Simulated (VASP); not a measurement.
**Run report: Ir$_{3}$C$_{4}$, geometry relaxation (part 1 of 2)**

The run: geometry relaxation of Ir$_{3}$C$_{4}$ (Pm-3m, 7 atoms in the cell). Method and program: Kohn-Sham DFT of a periodic cell, PBE, VASP PAW PBE potentials, recommended, no spin polarisation (VASP 6.6.1).

The structure was made by swapping elements on the sites of another compound; it need not be a known phase. It belongs to a series of runs on one base structure; here: species swapped into the W3N4 type (Pm-3m, No. 221).

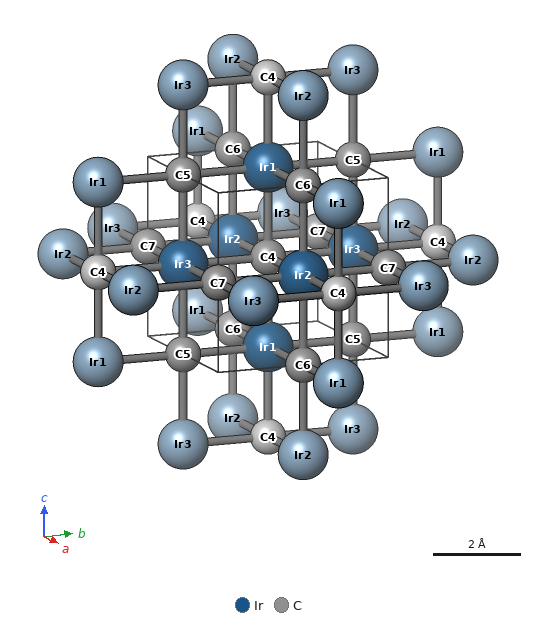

Fig. 1: The structure as given in the input (ball-and-stick view of the cell of the calculation, seen slightly off an axis; neighbours outside the cell are drawn fainter; atoms are numbered from 1 in the order of the input).

### INCAR
```
PREC     = Accurate       # precision mode
ENCUT    = 600            # plane-wave cutoff, eV
EDIFF    = 1E-7           # SCF threshold, eV
ISMEAR   = 0              # smearing method
SIGMA    = 0.1            # smearing width, eV
LREAL    = F              # projectors in reciprocal space
LASPH    = T              # aspherical terms in the spheres
NELM     = 100            # most SCF steps
ALGO     = Normal         # electronic algorithm
ISIF     = 3              # what is computed and relaxed
LWAVE    = F              # write WAVECAR
LCHARG   = F              # write CHGCAR
GGA      = PE             # functional
IBRION   = 2              # ionic algorithm
NSW      = 90             # ionic steps
EDIFFG   = -0.04          # ionic threshold
```

### KPOINTS
```
regular mesh
0
Gamma
  4 4 4
```

### POSCAR
```
Ir3C4
1.0
    4.2361556200      0.0000000000      0.0000000000
    0.0000000000      4.2361556200      0.0000000000
    0.0000000000      0.0000000000      4.2361556200
Ir C
3 4
Direct
    0.5000000000      0.5000000000      0.0000000000
    0.0000000000      0.5000000000      0.5000000000
    0.5000000000      0.0000000000      0.5000000000
    0.5000000000      0.5000000000      0.5000000000
    0.5000000000      0.0000000000      0.0000000000
    0.0000000000      0.5000000000      0.0000000000
    0.0000000000      0.0000000000      0.5000000000
```

Machine: 1 thread of AMD EPYC (Zen 5), 450 GiB of memory available, shared host.

Command:
```bash
mpirun -np 1 vasp_std > vasp.out
```

### OSZICAR
```
N       E                     dE             d eps       ncg     rms          rms(c)
DAV:   1     0.461468105033E+03    0.46147E+03   -0.21375E+04   500   0.185E+03
DAV:   2    -0.278594801977E+01   -0.46425E+03   -0.45824E+03   500   0.502E+02
DAV:   3    -0.565572303069E+02   -0.53771E+02   -0.52534E+02   790   0.147E+02
DAV:   4    -0.603035226701E+02   -0.37463E+01   -0.35079E+01   663   0.340E+01
DAV:   5    -0.605677435578E+02   -0.26422E+00   -0.22210E+00   750   0.760E+00    0.510E+01
DAV:   6    -0.573469658455E+02    0.32208E+01   -0.14906E+02   779   0.820E+01    0.282E+01
DAV:   7    -0.519647394911E+02    0.53822E+01   -0.35888E+01   776   0.458E+01    0.137E+01
DAV:   8    -0.519481966733E+02    0.16543E-01   -0.21883E+00   626   0.858E+00    0.524E+00
DAV:   9    -0.518804340150E+02    0.67763E-01   -0.44135E-01   685   0.451E+00    0.132E+00
DAV:  10    -0.518812069076E+02   -0.77289E-03   -0.73810E-02   779   0.135E+00    0.323E-01
DAV:  11    -0.518823622371E+02   -0.11553E-02   -0.14248E-02   763   0.536E-01    0.146E-01
DAV:  12    -0.518823763355E+02   -0.14098E-04   -0.36458E-03   740   0.185E-01    0.637E-02
DAV:  13    -0.518824426377E+02   -0.66302E-04   -0.99433E-04   774   0.104E-01    0.129E-02
DAV:  14    -0.518824650532E+02   -0.22415E-04   -0.25057E-04   730   0.346E-02    0.131E-02
DAV:  15    -0.518824709078E+02   -0.58546E-05   -0.69639E-05   583   0.115E-02    0.179E-03
DAV:  16    -0.518824729129E+02   -0.20051E-05   -0.20956E-05   480   0.281E-03    0.155E-03
DAV:  17    -0.518824735881E+02   -0.67523E-06   -0.66647E-06   401   0.323E-03    0.285E-04
DAV:  18    -0.518824738085E+02   -0.22037E-06   -0.20741E-06   303   0.178E-03    0.200E-04
DAV:  19    -0.518824738491E+02   -0.40644E-07   -0.54920E-07   278   0.960E-04
   1 F= -.51882474E+02 E0= -.51863385E+02  d E =-.518825E+02
       N       E                     dE             d eps       ncg     rms          rms(c)
DAV:   1    -0.544258264303E+02   -0.25434E+01   -0.64519E+01   500   0.849E+01    0.108E+01
DAV:   2    -0.528360886116E+02    0.15897E+01   -0.25446E+01   757   0.416E+01    0.102E+01
DAV:   3    -0.518034988684E+02    0.10326E+01   -0.54719E+00   725   0.170E+01    0.524E+00
DAV:   4    -0.517344920984E+02    0.69007E-01   -0.96598E-01   643   0.646E+00    0.315E+00
DAV:   5    -0.517116465831E+02    0.22846E-01   -0.11817E-01   729   0.177E+00    0.931E-01
DAV:   6    -0.517117467558E+02   -0.10017E-03   -0.18129E-02   727   0.108E+00    0.343E-01
DAV:   7    -0.517108870655E+02    0.85969E-03   -0.41625E-03   806   0.435E-01    0.120E-01
DAV:   8    -0.517109229757E+02   -0.35910E-04   -0.55453E-04   749   0.156E-01    0.411E-02
DAV:   9    -0.517109082512E+02    0.14724E-04   -0.10514E-04   751   0.714E-02    0.147E-02
DAV:  10    -0.517109067093E+02    0.15419E-05   -0.10986E-05   637   0.271E-02    0.543E-03
DAV:  11    -0.517109066773E+02    0.32087E-07   -0.21664E-06   704   0.758E-03    0.224E-03
DAV:  12    -0.517109066260E+02    0.51216E-07   -0.16636E-07   335   0.278E-03
   2 F= -.51710907E+02 E0= -.51681188E+02  d E =0.171567E+00
       N       E                     dE             d eps       ncg     rms          rms(c)
DAV:   1    -0.530322917761E+02   -0.13214E+01   -0.26032E+01   500   0.569E+01    0.982E+00
DAV:   2    -0.523782239964E+02    0.65407E+00   -0.79824E+00   738   0.250E+01    0.545E+00
DAV:   3    -0.520250262928E+02    0.35320E+00   -0.31570E+00   726   0.111E+01    0.209E+00
DAV:   4    -0.519585508244E+02    0.66475E-01   -0.25241E-01   690   0.414E+00    0.741E-01
DAV:   5    -0.519566971024E+02    0.18537E-02   -0.26541E-02   620   0.122E+00    0.365E-01
DAV:   6    -0.519565808845E+02    0.11622E-03   -0.29436E-03   736   0.380E-01    0.125E-01
DAV:   7    -0.519566840750E+02   -0.10319E-03   -0.58831E-04   683   0.160E-01    0.356E-02
DAV:   8    -0.519566766228E+02    0.74522E-05   -0.10533E-04   694   0.815E-02    0.105E-02
DAV:   9    -0.519566814818E+02   -0.48590E-05   -0.16511E-05   668   0.297E-02    0.578E-03
DAV:  10    -0.519566815845E+02   -0.10265E-06   -0.22566E-06   690   0.827E-03    0.152E-03
DAV:  11    -0.519566817751E+02   -0.19057E-06   -0.34894E-07   512   0.353E-03    0.129E-03
DAV:  12    -0.519566818024E+02   -0.27308E-07   -0.37064E-08   253   0.133E-03
   3 F= -.51956682E+02 E0= -.51933283E+02  d E =-.742080E-01
```

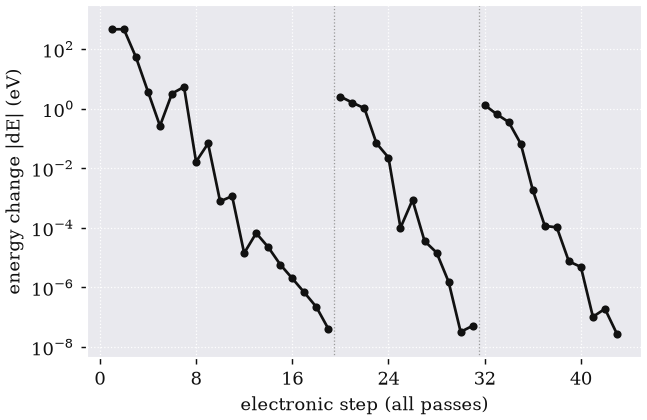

Fig. 2: Convergence of the self-consistent field: energy change |dE| against the electronic step. Each stretch between dotted lines is the SCF of one geometry step of a relaxation. The 3 ionic steps take 12 to 19 electronic steps each. The density is held fixed in the first few steps, and dE rises again when its update begins.

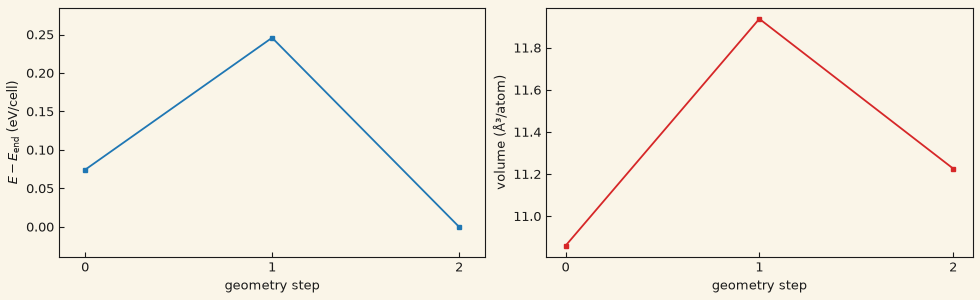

Fig. 3: Progress of the relaxation, step by step (steps are counted from 0).

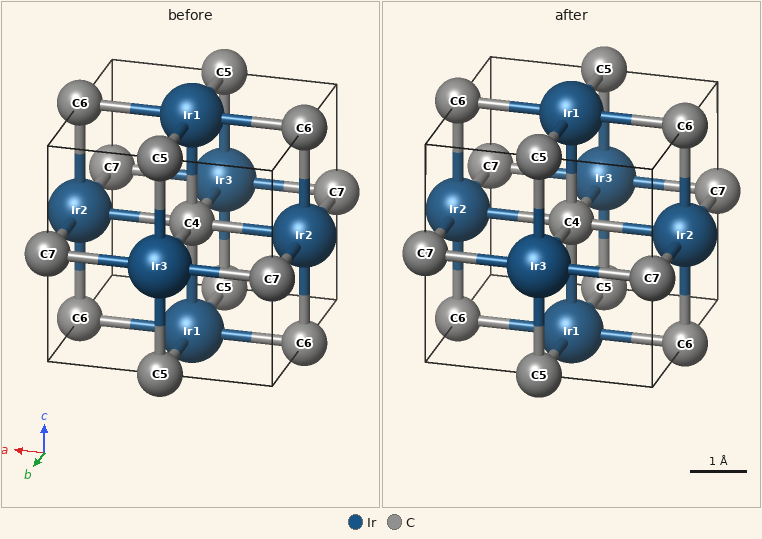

Fig. 4: Before (left) and after (right) the relaxation, at one scale (ball-and-stick view of the cell of the calculation, seen at an oblique angle). No atom moves by more than 0.005 Å relative to the cell. The volume changes by +3.4 %, with a = b = c 4.236 → 4.283 Å (+1.1 %). Among the contacts that change: Ir1–C4 2.118 → 2.142 Å. The space group stays Pm-3m (No. 221). The energy falls by 74.2 meV per cell of the calculation in 2 geometry steps. All forces vanish by symmetry, so only the cell relaxes. (Atoms are counted from 1 in the order of the input.)

### Parts of OUTCAR
```
PREC = Accurate
   ENCUT = 600
   EDIFF = 1E-7
   ISMEAR = 0
   LREAL = F
   LASPH = T
   NELM = 100
   ISIF = 3
   GGA = PE
   IBRION = 2
   NSW = 90
   EDIFFG = -0.04

 ion  position               nearest neighbor table
   1  0.500  0.500  0.000-   4 2.12   5 2.12   6 2.12   4 2.12   5 2.12   6 2.12   3 3.00   3 3.00
                             3 3.00   2 3.00   3 3.00   2 3.00   2 3.00   2 3.00
   2  0.000  0.500  0.500-   4 2.12   6 2.12   7 2.12   6 2.12   7 2.12   4 2.12   3 3.00   3 3.00
                             1 3.00   1 3.00   3 3.00   1 3.00   1 3.00   3 3.00
   3  0.500  0.000  0.500-   4 2.12   5 2.12   7 2.12   5 2.12   4 2.12   7 2.12   2 3.00   1 3.00
                             2 3.00   1 3.00   1 3.00   2 3.00   1 3.00   2 3.00
   4  0.500  0.500  0.500-   1 2.12   2 2.12   3 2.12   1 2.12   3 2.12   2 2.12
   5  0.500  0.000  0.000-   1 2.12   3 2.12   3 2.12   1 2.12
   6  0.000  0.500  0.000-   1 2.12   2 2.12   2 2.12   1 2.12
   7  0.000  0.000  0.500-   2 2.12   3 2.12   2 2.12   3 2.12

  LATTYP: Found a simple cubic cell.
 ALAT       =     4.2361556200

  Lattice vectors:

 A1 = (   4.2361556200,   0.0000000000,   0.0000000000)
 A2 = (   0.0000000000,   4.2361556200,   0.0000000000)
 A3 = (   0.0000000000,   0.0000000000,   4.2361556200)

Analysis of symmetry for initial positions (statically):
=====================================================================
 Subroutine PRICEL returns:
 Original cell was already a primitive cell.

 Routine SETGRP: Setting up the symmetry group for a
 simple cubic supercell.

 Subroutine GETGRP returns: Found 48 space group operations
 (whereof 48 operations were pure point group operations)
 out of a pool of 48 trial point group operations.

The static configuration has the point symmetry O_h .

Analysis of symmetry for dynamics (positions and initial velocities):
=====================================================================
 Subroutine PRICEL returns:
 Original cell was already a primitive cell.

 Routine SETGRP: Setting up the symmetry group for a
 simple cubic supercell.

 Subroutine GETGRP returns: Found 48 space group operations
 (whereof 48 operations were pure point group operations)
 out of a pool of 48 trial point group operations.

The dynamic configuration has the point symmetry O_h .

 Subroutine INISYM returns: Found 48 space group operations
 (whereof 48 operations are pure point group operations),
 and found     1 'primitive' translations

----------------------------------------------------------------------------------------

                                     Primitive cell

  volume of cell :      76.0179

  direct lattice vectors                    reciprocal lattice vectors
     4.236155620  0.000000000  0.000000000     0.236063093  0.000000000  0.000000000
     0.000000000  4.236155620  0.000000000     0.000000000  0.236063093  0.000000000
     0.000000000  0.000000000  4.236155620     0.000000000  0.000000000  0.236063093

  length of vectors
     4.236155620  4.236155620  4.236155620     0.236063093  0.236063093  0.236063093

  position of ions in fractional coordinates (direct lattice)
     0.500000000  0.500000000  0.000000000
     0.000000000  0.500000000  0.500000000
     0.500000000  0.000000000  0.500000000
     0.500000000  0.500000000  0.500000000
     0.500000000  0.000000000  0.000000000
     0.000000000  0.500000000  0.000000000
     0.000000000  0.000000000  0.500000000

  ion indices of the primitive-cell ions
   primitive index   ion index
                 1           1
                 2           2
                 3           3
                 4           4
                 5           5
                 6           6
                 7           7

----------------------------------------------------------------------------------------

 KPOINTS: regular mesh

Automatic generation of k-mesh.
 Grid dimensions read from file:
 generate k-points for:    4    4    4

 Generating k-lattice:

  Cartesian coordinates                     Fractional coordinates (reciprocal lattice)
     0.059015773  0.000000000  0.000000000     0.250000000  0.000000000  0.000000000
     0.000000000  0.059015773  0.000000000     0.000000000  0.250000000  0.000000000
     0.000000000  0.000000000  0.059015773     0.000000000  0.000000000  0.250000000

  Length of vectors
     0.059015773  0.059015773  0.059015773

  Shift w.r.t. Gamma in fractional coordinates (k-lattice)
     0.000000000  0.000000000  0.000000000

 Subroutine IBZKPT returns following result:
 ===========================================

 Found     10 irreducible k-points:

 Following reciprocal coordinates:
            Coordinates               Weight
  0.000000  0.000000  0.000000      1.000000
  0.250000  0.000000  0.000000      6.000000
  0.500000  0.000000  0.000000      3.000000
  0.250000  0.250000  0.000000     12.000000
  0.500000  0.250000  0.000000     12.000000
  0.500000  0.500000  0.000000      3.000000
  0.250000  0.250000  0.250000      8.000000
  0.500000  0.250000  0.250000     12.000000
  0.500000  0.500000  0.250000      6.000000
  0.500000  0.500000  0.500000      1.000000
   k-points           NKPTS =     10   k-points in BZ     NKDIM =     10   number of bands    NBANDS=     25
   number of dos      NEDOS =    301   number of ions     NIONS =      7
   total plane-waves  NPLWV =  46656
   dimension x,y,z NGX =    36 NGY =   36 NGZ =   36
   dimension x,y,z NGXF=    72 NGYF=   72 NGZF=   72
   ions per type =               3   4
   NGX,Y,Z   is equivalent  to a cutoff of  14.13, 14.13, 14.13 a.u.
   NGXF,Y,Z  is equivalent  to a cutoff of  28.26, 28.26, 28.26 a.u.
 SYSTEM =  unknown system
   PREC   = accura    normal or accurate (medium, high low for compatibility)
   ISTART =      0    job   : 0-new  1-cont  2-samecut
   ICHARG =      2    charge: 1-file 2-atom 10-const
   ISPIN  =      1    spin polarized calculation?
   LNONCOLLINEAR =      F non collinear calculations
   LSORBIT =      F    spin-orbit coupling
   LASPH  =      T    aspherical Exc in radial PAW
   ENCUT  =  600.0 eV  44.10 Ry    6.64 a.u.   8.46  8.46  8.46*2*pi/ulx,y,z
   NELM   =    100;   NELMIN=  2; NELMDL= -5     # of ELM steps
   EDIFF  = 0.1E-06   stopping-criterion for ELM
   LREAL  =      F    real-space projection
   EDIFFG = -.4E-01   stopping-criterion for IOM
   NSW    =     90    number of steps for IOM
   IBRION =      2    ionic relax: 0-MD 1-quasi-New 2-CG
   NFREE  =      1    steps in history (QN), initial steepest desc. (CG)
   ISIF   =      3    stress and relaxation
   ISYM   =      2    0-nonsym 1-usesym 2-fastsym
   POTIM  = 0.5000    time-step for ionic-motion
   TEBEG  =    0.0;   TEEND  =   0.0 temperature during run
   PSTRESS=    0.0 pullay stress
   NELECT =      43.0000    total number of electrons
   NUPDOWN=      -1.0000    fix difference up-down
   EMIN   =  10.00;   EMAX   =-10.00  energy-range for DOS
   EFERMI =   0.00;   METHOD = LEGACY
   ISMEAR =     0;   SIGMA  =   0.10  broadening in eV -4-tet -1-fermi 0-gaus
   EFERMI_NEDOS =   21; number of points for ismear=-14 and -15
   IALGO  =     38    algorithm
   IMIX   =      4    mixing-type and parameters
     AMIX     =   0.40;   BMIX     =  1.00
     AMIX_MAG =   1.60;   BMIX_MAG =  1.00
  volume/ion in A,a.u.               =      10.86        73.28
  Fermi-wavevector in a.u.,A,eV,Ry     =   1.353918  2.558534 24.940763  1.833094
  Thomas-Fermi vector in A             =   2.481133
   LORBIT       =      0    0 simple, 1 ext, 2 COOP (PROOUT), +10 PAW based schemes
   GGA     = PE    functional components
   LHFCALC =     F    Hartree Fock is set to
   AEXX    =    0.0000 exact exchange contribution
   IVDW    =     0    specifies the selected vdW correction
   LEPSILON=     F    determine dielectric tensor
   LRPA    =     F    only Hartree local field effects (RPA)
 conjugate gradient relaxation of ions
 non-spin polarized calculation
 Gauss-broadening in eV      SIGMA  =   0.10
  energy-cutoff  :      600.00
  volume of cell :       76.02
 maximum number of plane-waves:      2560
 NGX is ok and might be reduce to    36
   NGX = 17   NGY = 17   NGZ = 17

--------------------------------------- Ionic step        1  -------------------------------------------

 number of electron      42.9999994 magnetization

 Free energy of the ion-electron system (eV)
  ---------------------------------------------------
  ext. energy  EPLUGINS =         0.00000000
  ---------------------------------------------------
  free energy    TOTEN  =       -51.88247385 eV
```

(Continued in part 2 of 2.)

Run time: the PBE cell relaxation behind this (7 atoms in its input) took 55 s on one MPI rank of AMD EPYC 9R45 (Zen 5). The machine was shared, so the time is rough.

A closer look at the VASP input:

There is a warning in the output of the VASP run above:

```
Your highest band is occupied at some k-points! Unless you are
performing a calculation for an insulator or semiconductor, without
unoccupied bands, you have included TOO FEW BANDS!! Please increase
the parameter NBANDS in file INCAR to ensure that the highest band
is unoccupied at all k-points. It is always recommended to include
a few unoccupied bands to accelerate the convergence of
molecular-dynamics runs (even for insulators or semiconductors),
since the presence of unoccupied bands improves wavefunction
prediction and helps to suppress 'band-crossings'.
```

With 25 bands the highest one wasn't always empty. A run without an empty band can't tell whether further states should be occupied, and if they should, its results are off.

So the calculation was run again with this line in the INCAR, and nothing else changed:

```
NBANDS = 35
```

The warning no longer appears.

|  | first run | second run |
| --- | --- | --- |
| energy per atom, σ → 0 (eV) | -7.4190 | -7.4190 |
| relaxed length of the first cell vector (Å) | 4.283 | 4.283 |

Here the values hardly move, which could only be known by checking. The table's cell vectors are those of the input file, which needn't be the axes named or drawn above.

Both runs used VASP 6.6.1, the later one in a build with local bug fixes. The second took 90 s on one core of an Intel Xeon Platinum 8375C, on a shared host.
